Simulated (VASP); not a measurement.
Geometry relaxation, with input and output: GeSi3 (part 3 of 4)

The same run, continued: GeSi3 (8 atoms in the cell); Kohn-Sham DFT of a periodic cell, PBE, VASP PAW PBE potentials, recommended, no spin polarisation (VASP 6.6.1); cutoff 520 eV, 6×6×6 k-mesh, Gaussian smearing of 0.15 eV. The structure was built on a prototype by a generator; it need not be a known phase.

Geometry of the input (Å; fractional positions):
```
-2.6525  2.7768  5.5697
2.8994  -2.8197  5.7146
2.6191  2.7864  -5.5912
Si 0.4982  0.5001  0.0067
Si 0.6446  0.6407  0.5312
Si 0.1184  0.1197  0.5089
Si 0.2599  0.7799  0.5159
Si 0.8865  0.3817  0.9885
Si 0.3830  0.8873  0.0107
Ge 0.9924  0.0083  0.9955
Ge 0.7275  0.2423  0.4766
```

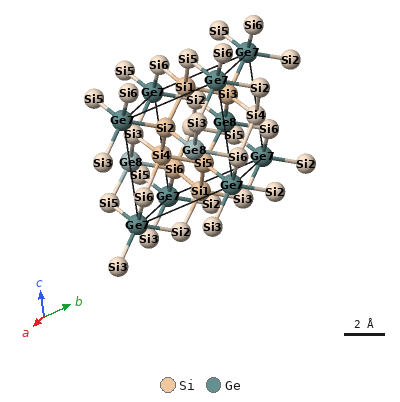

*The geometry at step 5, counting from 0 (ball-and-stick view of the reduced cell, seen slightly off an axis; neighbours outside the cell are drawn fainter; atoms are numbered from 1 in the order of the input).*

Parts of OUTCAR, continued
```
 -----------------------------------------------------------------------------------
      0.03429     -0.00148      5.55622        -0.018828     -0.004013     -0.007195
      1.41570      1.33387      4.17234        -0.015479     -0.017403     -0.019064
      1.41472      1.42613     -1.35692        -0.007628     -0.010291     -0.022920
      2.78923     -0.01319      2.78828         0.014648      0.027422      0.014199
     -1.31415      1.37518      6.93374         0.012923      0.010433      0.012725
      4.12574      1.37396      1.40866        -0.001217     -0.011879     -0.004542
      0.03015      0.00093      0.02277         0.013916     -0.005763      0.023582
      0.02564      2.75526      2.79085         0.001665      0.011492      0.003214
 -----------------------------------------------------------------------------------
    total drift:                                0.002675      0.014144      0.023817

  FREE ENERGIE OF THE ION-ELECTRON SYSTEM (eV)
  ---------------------------------------------------
  free  energy   TOTEN  =       -41.4879403581 eV

  energy  without entropy=      -41.4878916910  energy(sigma->0) =      -41.48791602

--------------------------------------- Ionic step       16  -------------------------------------------

 number of electron      51.9999982 magnetization

 Free energy of the ion-electron system (eV)
  ---------------------------------------------------
  ext. energy  EPLUGINS =         0.00000000
  ---------------------------------------------------
  free energy    TOTEN  =       -41.48799859 eV

  energy without entropy =      -41.48795056  energy(sigma->0) =      -41.48797458

 E-fermi :   5.6607     XC(G=0):  -9.4623

 val. band max:        5.3677133239   @ k =   0.0000   0.0000   0.0000
 cond. band min:       5.9534082207   @ k =  -0.1667  -0.1667   0.1667
 fundamental gap:      0.5856948968
 Fermi energy:         5.6607226372

 k-point     1 :       0.0000    0.0000    0.0000
  band No.  band energies     occupation
      1     -18.8534      2.00000
      2     -18.8533      2.00000
      3     -18.8519      2.00000
      4     -18.8486      2.00000
      5     -18.8466      2.00000
      6     -18.8465      2.00000
      7     -18.8288      2.00000
      8     -18.8282      2.00000
      9     -18.8264      2.00000
     10     -18.8257      2.00000
     11      -6.6510      2.00000
     12      -3.1204      2.00000
     13      -2.7276      2.00000
     14      -2.4509      2.00000
     15      -2.4373      2.00000
     16      -2.2797      2.00000
     17      -2.2769      2.00000
     18       1.5790      2.00000
     19       1.5797      2.00000
     20       1.6167      2.00000
     21       1.6294      2.00000
     22       2.5357      2.00000
     23       2.5393      2.00000
     24       5.3597      1.99546
     25       5.3627      1.99505
     26       5.3677      1.99426
     27       6.0351      0.00042
     28       6.2233      0.00000
     29       7.6019      0.00000
     30       7.8884      0.00000
     31       7.8950      0.00000

 k-point     2 :       0.1667    0.0000    0.0000
  band No.  band energies     occupation
      1     -18.8536      2.00000
      2     -18.8531      2.00000
      3     -18.8517      2.00000
      4     -18.8487      2.00000
      5     -18.8470      2.00000
      6     -18.8463      2.00000
      7     -18.8290      2.00000
      8     -18.8278      2.00000
      9     -18.8267      2.00000
     10     -18.8255      2.00000
     11      -6.5061      2.00000
     12      -3.5375      2.00000
     13      -3.2935      2.00000
     14      -3.0358      2.00000
     15      -2.0190      2.00000
     16      -1.8302      2.00000
     17      -1.5745      2.00000
     18       1.1853      2.00000
     19       1.4214      2.00000
     20       2.1777      2.00000
     21       2.2959      2.00000
     22       2.3305      2.00000
     23       2.5009      2.00000
     24       4.1714      2.00000
     25       4.8161      2.00000
     26       5.1477      2.00000
     27       6.5849      0.00000
     28       6.9106      0.00000
     29       7.7322      0.00000
     30       7.8155      0.00000
     31       8.1181      0.00000

 k-point     3 :       0.3333    0.0000    0.0000
  band No.  band energies     occupation
      1     -18.8540      2.00000
      2     -18.8524      2.00000
      3     -18.8514      2.00000
      4     -18.8490      2.00000
      5     -18.8479      2.00000
      6     -18.8459      2.00000
      7     -18.8289      2.00000
      8     -18.8278      2.00000
      9     -18.8266      2.00000
     10     -18.8255      2.00000
     11      -6.0785      2.00000
     12      -4.4656      2.00000
     13      -3.6907      2.00000
     14      -3.4107      2.00000
     15      -1.6472      2.00000
     16      -1.4186      2.00000
     17      -0.4927      2.00000
     18       1.0614      2.00000
     19       1.6638      2.00000
     20       1.8561      2.00000
     21       2.2739      2.00000
     22       2.4457      2.00000
     23       3.0918      2.00000
     24       3.2596      2.00000
     25       3.7560      2.00000
     26       4.6338      2.00000
     27       6.9143      0.00000
     28       7.6587      0.00000
     29       7.9504      0.00000
     30       8.2375      0.00000
     31       8.4744      0.00000

 k-point     4 :       0.5000    0.0000    0.0000
  band No.  band energies     occupation
      1     -18.8542      2.00000
      2     -18.8520      2.00000
      3     -18.8511      2.00000
      4     -18.8491      2.00000
      5     -18.8486      2.00000
      6     -18.8457      2.00000
      7     -18.8287      2.00000
      8     -18.8282      2.00000
      9     -18.8261      2.00000
     10     -18.8257      2.00000
     11      -5.4815      2.00000
     12      -5.2723      2.00000
     13      -3.8133      2.00000
     14      -3.5354      2.00000
     15      -1.5048      2.00000
     16      -1.2881      2.00000
     17       0.6904      2.00000
     18       1.0295      2.00000
     19       1.2301      2.00000
     20       1.2384      2.00000
     21       2.6782      2.00000
     22       2.6891      2.00000
     23       2.7829      2.00000
     24       2.8572      2.00000
     25       3.8452      2.00000
     26       4.0074      2.00000
     27       7.7075      0.00000
     28       7.8216      0.00000
     29       8.0865      0.00000
     30       8.3003      0.00000
     31       8.9293      0.00000

 k-point     5 :      -0.0000    0.1667    0.0000
  band No.  band energies     occupation
      1     -18.8536      2.00000
      2     -18.8530      2.00000
      3     -18.8517      2.00000
      4     -18.8487      2.00000
      5     -18.8469      2.00000
      6     -18.8463      2.00000
      7     -18.8289      2.00000
      8     -18.8278      2.00000
      9     -18.8267      2.00000
     10     -18.8256      2.00000
     11      -6.5060      2.00000
     12      -3.5358      2.00000
     13      -3.2956      2.00000
     14      -3.0343      2.00000
     15      -2.0174      2.00000
     16      -1.8330      2.00000
     17      -1.5747      2.00000
     18       1.1849      2.00000
     19       1.4184      2.00000
     20       2.1789      2.00000
     21       2.2955      2.00000
     22       2.3303      2.00000
     23       2.5030      2.00000
     24       4.1707      2.00000
     25       4.8119      2.00000
     26       5.1523      2.00000
     27       6.5858      0.00000
     28       6.9111      0.00000
     29       7.7332      0.00000
     30       7.8160      0.00000
     31       8.1198      0.00000

 [... the levels of 18 k-points are left out ...]

 k-point    24 :       0.5000    0.0000    0.1667
  band No.  band energies     occupation
      1     -18.8537      2.00000
      2     -18.8527      2.00000
      3     -18.8513      2.00000
      4     -18.8491      2.00000
      5     -18.8476      2.00000
      6     -18.8463      2.00000
      7     -18.8288      2.00000
      8     -18.8279      2.00000
      9     -18.8265      2.00000
     10     -18.8255      2.00000
     11      -5.8345      2.00000
     12      -4.5549      2.00000
     13      -4.0261      2.00000
     14      -3.6112      2.00000
     15      -1.5999      2.00000
     16      -1.1739      2.00000
     17      -0.5371      2.00000
     18       1.3138      2.00000
     19       1.4642      2.00000
     20       1.7853      2.00000
     21       2.2887      2.00000
     22       2.9525      2.00000
     23       3.1129      2.00000
     24       3.2085      2.00000
     25       4.0117      2.00000
     26       4.6243      2.00000
     27       6.9751      0.00000
     28       7.0416      0.00000
     29       7.4379      0.00000
     30       7.5021      0.00000
     31       8.5506      0.00000

 [... further k-points ...]

------------------------ aborting loop because EDIFF is reached ----------------------------------------

  FORCE on cell =-STRESS in cart. coord.  units (eV):
  Direction    XX          YY          ZZ          XY          YZ          ZX
  --------------------------------------------------------------------------------------
  -------------------------------------------------------------------------------------
  Total       -0.0038058     -0.0160819     -0.0316944      0.0199553      0.0029021      0.0091062
  in kB       -0.0360495     -0.1523303     -0.3002156      0.1890204      0.0274893      0.0862560
  external PRESSURE =      -0.1628651 kB  Pullay stress =       0.0000000 kB

 VOLUME and BASIS-vectors are now :
 -----------------------------------------------------------------------------
  energy-cutoff  :      520.00
  volume of cell :      169.15
      direct lattice vectors                 reciprocal lattice vectors
    -2.763583884  2.766552853  5.530448211     0.000023414  0.180788699  0.090391085
     2.765827886 -2.765873772  5.531230876     0.180878233  0.000039938  0.090365493
     2.762729066  2.765133323 -5.531181991     0.180903242  0.180804654 -0.000047798

 POSITION                                       TOTAL-FORCE (eV/Angst)
 -----------------------------------------------------------------------------------
      0.03437     -0.00076      5.55710        -0.013499      0.000198     -0.006286
      1.41679      1.33489      4.17281        -0.011710     -0.015442      0.004746
      1.41627      1.42667     -1.35788        -0.016711     -0.008001     -0.008302
      2.78997     -0.01237      2.78961         0.016519      0.023242      0.008473
     -1.31341      1.37522      6.93644         0.015253      0.010843      0.012790
      4.12553      1.37482      1.40931         0.013918     -0.006565     -0.000916
      0.03130      0.00158      0.02329        -0.016198     -0.023472      0.007840
      0.02610      2.75537      2.79211         0.012427      0.019196     -0.018346
 -----------------------------------------------------------------------------------
    total drift:                               -0.003230      0.011354      0.003961

  FREE ENERGIE OF THE ION-ELECTRON SYSTEM (eV)
  ---------------------------------------------------
  free  energy   TOTEN  =       -41.4879985949 eV

  energy  without entropy=      -41.4879505599  energy(sigma->0) =      -41.48797458

 reached required accuracy - stopping structural energy minimisation
```

CONTCAR
```
Si3Ge
   1.00000000000000
    -2.7635838843081104    2.7665528526608050    5.5304482110815751
     2.7658278859906869   -2.7658737720995146    5.5312308761685411
     2.7627290663765782    2.7651333233620075   -5.5311819912749876
  Si              Ge
     6     2
Direct
     0.5021750943650474    0.5083876076163670    0.0058145915529549
     0.6185505180901980    0.6333979805973708    0.4974567528133753
     0.1352190375543951    0.1335248078975114    0.5142224582680754
     0.2499850976607725    0.7567292308537489    0.5023460312427425
     0.8755856999566739    0.3893024611906704    0.0107138764254953
     0.3760378835869778    0.8736264342466721    0.9948283921315030
     0.0023904601064628    0.0077650439379439    0.0059453026218324
     0.7505220386794735    0.2571409936597199    0.5027717749440126

  0.00000000E+00  0.00000000E+00  0.00000000E+00
  0.00000000E+00  0.00000000E+00  0.00000000E+00
  0.00000000E+00  0.00000000E+00  0.00000000E+00
  0.00000000E+00  0.00000000E+00  0.00000000E+00
  0.00000000E+00  0.00000000E+00  0.00000000E+00
  0.00000000E+00  0.00000000E+00  0.00000000E+00
  0.00000000E+00  0.00000000E+00  0.00000000E+00
  0.00000000E+00  0.00000000E+00  0.00000000E+00
```

Trajectory as extended XYZ (Å, eV, eV/Å), 16 frames, from step=0 to step=15
```
8
Lattice="-2.6525 2.7768 5.5697 2.8994 -2.8197 5.7146 2.6191 2.7864 -5.5912" Properties=species:S:1:pos:R:3:forces:R:3 step=0 energy=-40.65135
Si    0.1462   -0.0080    5.5949   -0.0920   0.0722   0.7406
Si    1.5391    1.4636    4.2814   -0.6688  -1.3237  -0.0999
Si    1.3659    1.4090   -1.5019    0.5893  -0.5189   1.8951
Si    2.9229   -0.0398    3.0196   -1.2818   0.6876  -1.3051
Si    1.3442    4.1398    1.5916    1.5537   0.5177  -1.4723
Si    1.5847   -1.4086    7.1440   -1.3756  -0.8663  -1.4663
Ge   -0.0010    5.5064    0.0085    0.6504   0.9793   0.5367
Ge    0.0214    2.6647    2.7718    0.6247   0.4520   1.1711
8
Lattice="-2.6581 2.7505 5.4947 2.8163 -2.7427 5.5701 2.6823 2.7670 -5.4919" Properties=species:S:1:pos:R:3:forces:R:3 step=1 energy=-41.33239
Si    0.0976    0.0209    5.5211   -0.0309  -0.0566   0.1953
Si    1.4830    1.4220    4.1884    0.0832  -0.5177   0.5670
Si    1.4149    1.3811   -1.3883   -0.1452   0.5516   0.6626
Si    2.8285    0.0354    2.8775   -0.1322  -0.3953  -0.4659
Si   -1.2368    1.3850    6.9898    0.5378  -0.1360  -0.2691
Si    4.1257    1.3740    1.4271   -0.2729   0.3221   0.1140
Ge    0.0630   -0.0086    0.0543   -0.0359  -0.0104  -0.3279
Ge    0.0571    2.6772    2.7848   -0.0040   0.2424  -0.4759
8
Lattice="-2.6587 2.7479 5.4872 2.8080 -2.7350 5.5556 2.6887 2.7650 -5.4820" Properties=species:S:1:pos:R:3:forces:R:3 step=2 energy=-41.33734
Si    0.0927    0.0237    5.5137   -0.0274  -0.0566   0.1204
Si    1.4774    1.4179    4.1791    0.1494  -0.4593   0.6226
Si    1.4198    1.3783   -1.3769   -0.2052   0.6538   0.5404
Si    2.8190    0.0429    2.8633   -0.0160  -0.4815  -0.3934
Si   -1.2330    1.3882    6.9705    0.4321  -0.1898  -0.1289
Si    4.1179    1.3736    1.4146   -0.1632   0.4038   0.2645
Ge    0.0660   -0.0037    0.0567   -0.1101  -0.1099  -0.4078
Ge    0.0607    2.6785    2.7861   -0.0595   0.2394  -0.6179
8
Lattice="-2.7846 2.7759 5.5277 2.7664 -2.7736 5.5173 2.7659 2.7550 -5.5275" Properties=species:S:1:pos:R:3:forces:R:3 step=3 energy=-41.44030
Si    0.0066    0.0163    5.5277    0.0816   0.1790   0.2135
Si    1.4117    1.3702    4.1868    0.0590  -0.3591  -0.2028
Si    1.4329    1.3986   -1.3549   -0.1473   0.1234  -0.3977
Si    2.7811   -0.0011    2.7894    0.1832  -0.0271   0.3009
Si   -1.3227    1.3933    6.9696   -0.1334  -0.3726  -0.2214
Si    4.0901    1.3521    1.3500    0.1559  -0.0605   0.1506
Ge    0.0668   -0.0001    0.0410   -0.2098   0.0801   0.0770
Ge   -0.0017    2.7008    2.7652    0.0108   0.4368   0.0799
8
Lattice="-2.7632 2.7712 5.5208 2.7734 -2.7670 5.5238 2.7528 2.7567 -5.5198" Properties=species:S:1:pos:R:3:forces:R:3 step=4 energy=-41.44472
Si    0.0212    0.0176    5.5253    0.0650   0.1320   0.1911
Si    1.4228    1.3783    4.1855    0.0780  -0.3929  -0.0586
Si    1.4306    1.3952   -1.3587   -0.1448   0.2108  -0.2425
Si    2.7875    0.0064    2.8019    0.1365  -0.1129   0.1780
Si   -1.3074    1.3924    6.9697   -0.0340  -0.3315  -0.1974
Si    4.0948    1.3557    1.3610    0.1048   0.0148   0.1663
Ge    0.0667   -0.0007    0.0436   -0.1994   0.0577  -0.0053
Ge    0.0089    2.6970    2.7687   -0.0061   0.4221  -0.0316
8
Lattice="-2.7684 2.7677 5.5306 2.7714 -2.7699 5.5333 2.7674 2.7690 -5.5328" Properties=species:S:1:pos:R:3:forces:R:3 step=5 energy=-41.47056
Si    0.0205    0.0205    5.5459    0.0381  -0.1030   0.0008
Si    1.4295    1.3569    4.1924   -0.0417  -0.0679  -0.1162
Si    1.4297    1.4144   -1.3680   -0.0188   0.1031  -0.0298
Si    2.7967    0.0019    2.8090    0.0359  -0.0834  -0.0411
Si   -1.3092    1.3721    6.9697   -0.0557   0.0006  -0.0573
Si    4.1076    1.3664    1.3677    0.0644   0.0288   0.2098
Ge    0.0575    0.0027    0.0414   -0.0760  -0.0106  -0.0616
Ge    0.0119    2.7221    2.7679    0.0538   0.1323   0.0954
8
Lattice="-2.7695 2.7669 5.5329 2.7710 -2.7705 5.5354 2.7707 2.7718 -5.5357" Properties=species:S:1:pos:R:3:forces:R:3 step=6 energy=-41.47143
Si    0.0203    0.0211    5.5505    0.0385  -0.1545  -0.0487
Si    1.4310    1.3520    4.1940   -0.0683  -0.0007  -0.1251
Si    1.4295    1.4188   -1.3702    0.0027   0.0842   0.0162
Si    2.7988    0.0008    2.8106    0.0161  -0.0792  -0.0925
Si   -1.3096    1.3675    6.9696   -0.0635   0.0829  -0.0245
Si    4.1105    1.3688    1.3692    0.0575   0.0307   0.2252
Ge    0.0554    0.0035    0.0409   -0.0479  -0.0292  -0.0738
Ge    0.0126    2.7277    2.7677    0.0650   0.0657   0.1232
8
Lattice="-2.7689 2.7634 5.5275 2.7594 -2.7620 5.5221 2.7697 2.7629 -5.5279" Properties=species:S:1:pos:R:3:forces:R:3 step=7 energy=-41.47877
Si    0.0175    0.0177    5.5421    0.0235  -0.0895   0.0015
Si    1.4213    1.3436    4.1803   -0.0394   0.0155  -0.0805
Si    1.4254    1.4232   -1.3694    0.0236  -0.0408   0.0689
Si    2.7918   -0.0043    2.7997   -0.0552  -0.0024  -0.1055
Si   -1.3156    1.3668    6.9549   -0.0152   0.0726  -0.0570
Si    4.1031    1.3683    1.3769    0.0807   0.0045   0.1082
Ge    0.0500    0.0030    0.0364   -0.0507   0.0077  -0.0525
Ge    0.0129    2.7329    2.7691    0.0328   0.0325   0.1170
8
Lattice="-2.7687 2.7623 5.5260 2.7559 -2.7594 5.5181 2.7694 2.7602 -5.5256" Properties=species:S:1:pos:R:3:forces:R:3 step=8 energy=-41.47928
Si    0.0167    0.0167    5.5395    0.0212  -0.0729   0.0137
Si    1.4184    1.3412    4.1762   -0.0356   0.0220  -0.0717
Si    1.4242    1.4245   -1.3692    0.0346  -0.0802   0.0866
Si    2.7898   -0.0059    2.7965   -0.0784   0.0208  -0.1074
Si   -1.3175    1.3666    6.9505   -0.0015   0.0739  -0.0696
Si    4.1009    1.3682    1.3792    0.0861  -0.0024   0.0771
Ge    0.0484    0.0029    0.0351   -0.0494   0.0186  -0.0453
Ge    0.0130    2.7344    2.7695    0.0229   0.0202   0.1165
8
Lattice="-2.7683 2.7648 5.5319 2.7625 -2.7652 5.5292 2.7676 2.7646 -5.5332" Properties=species:S:1:pos:R:3:forces:R:3 step=9 energy=-41.48498
Si    0.0230    0.0075    5.5494    0.0404  -0.0263   0.0650
Si    1.4186    1.3378    4.1757   -0.0168   0.0145  -0.0054
Si    1.4246    1.4273   -1.3668   -0.0404  -0.0470   0.0465
Si    2.7912   -0.0103    2.7948   -0.0241   0.0143  -0.0263
Si   -1.3160    1.3699    6.9532   -0.0127   0.0241  -0.0949
Si    4.1117    1.3696    1.3961    0.0586   0.0179  -0.0204
Ge    0.0426    0.0036    0.0300   -0.0328  -0.0044  -0.0059
Ge    0.0173    2.7443    2.7822    0.0278   0.0067   0.0415
8
Lattice="-2.7681 2.7667 5.5364 2.7675 -2.7696 5.5376 2.7662 2.7678 -5.5389" Properties=species:S:1:pos:R:3:forces:R:3 step=10 energy=-41.48572
Si    0.0278    0.0006    5.5568    0.0509   0.0136   0.0942
Si    1.4188    1.3353    4.1754   -0.0090   0.0018   0.0392
Si    1.4250    1.4295   -1.3649   -0.0916  -0.0297   0.0147
Si    2.7923   -0.0136    2.7935    0.0117   0.0120   0.0466
Si   -1.3149    1.3724    6.9553   -0.0198  -0.0144  -0.1117
Si    4.1198    1.3707    1.4088    0.0514   0.0432  -0.0843
Ge    0.0383    0.0041    0.0262   -0.0241  -0.0221   0.0161
Ge    0.0206    2.7517    2.7918    0.0306  -0.0045  -0.0150
```

(Continued in part 4 of 4.)

The PBE cell relaxation behind this (8 atoms in its input) took 11 min of wall time on 8 MPI ranks of Intel Xeon Platinum 8488C (Sapphire Rapids). Command: `mpirun -np 8 vasp_std > vasp.out`. The host was shared, so the time is rough.

Checking the settings:

There is a warning in the output of the VASP run above:

```
You have a (more or less) 'small supercell' and for smaller cells
it is recommended to use the reciprocal-space projection scheme!
The real-space optimization is not efficient for small cells and it
is also less accurate ...
Therefore, set LREAL=.FALSE. in the INCAR file.
```

LREAL = Auto evaluates the projectors on a real-space grid. That approximation is meant to save time in large cells, and LREAL = .FALSE. avoids its error.

So the calculation was run again with this line in the INCAR, all else as before:

```
LREAL = .FALSE.
```

The warning no longer appears.

|  | first run | second run |
| --- | --- | --- |
| energy per atom, σ → 0 (eV) | -5.1860 | -5.1857 |
| relaxed volume per atom (Å³) | 21.14 | 21.12 |

Here the values hardly move, which could only be known by checking.

Both runs used VASP 6.6.1, the later one in a build with local bug fixes. The second took 60 min on one core of an Intel Xeon Platinum 8375C, on a shared host.
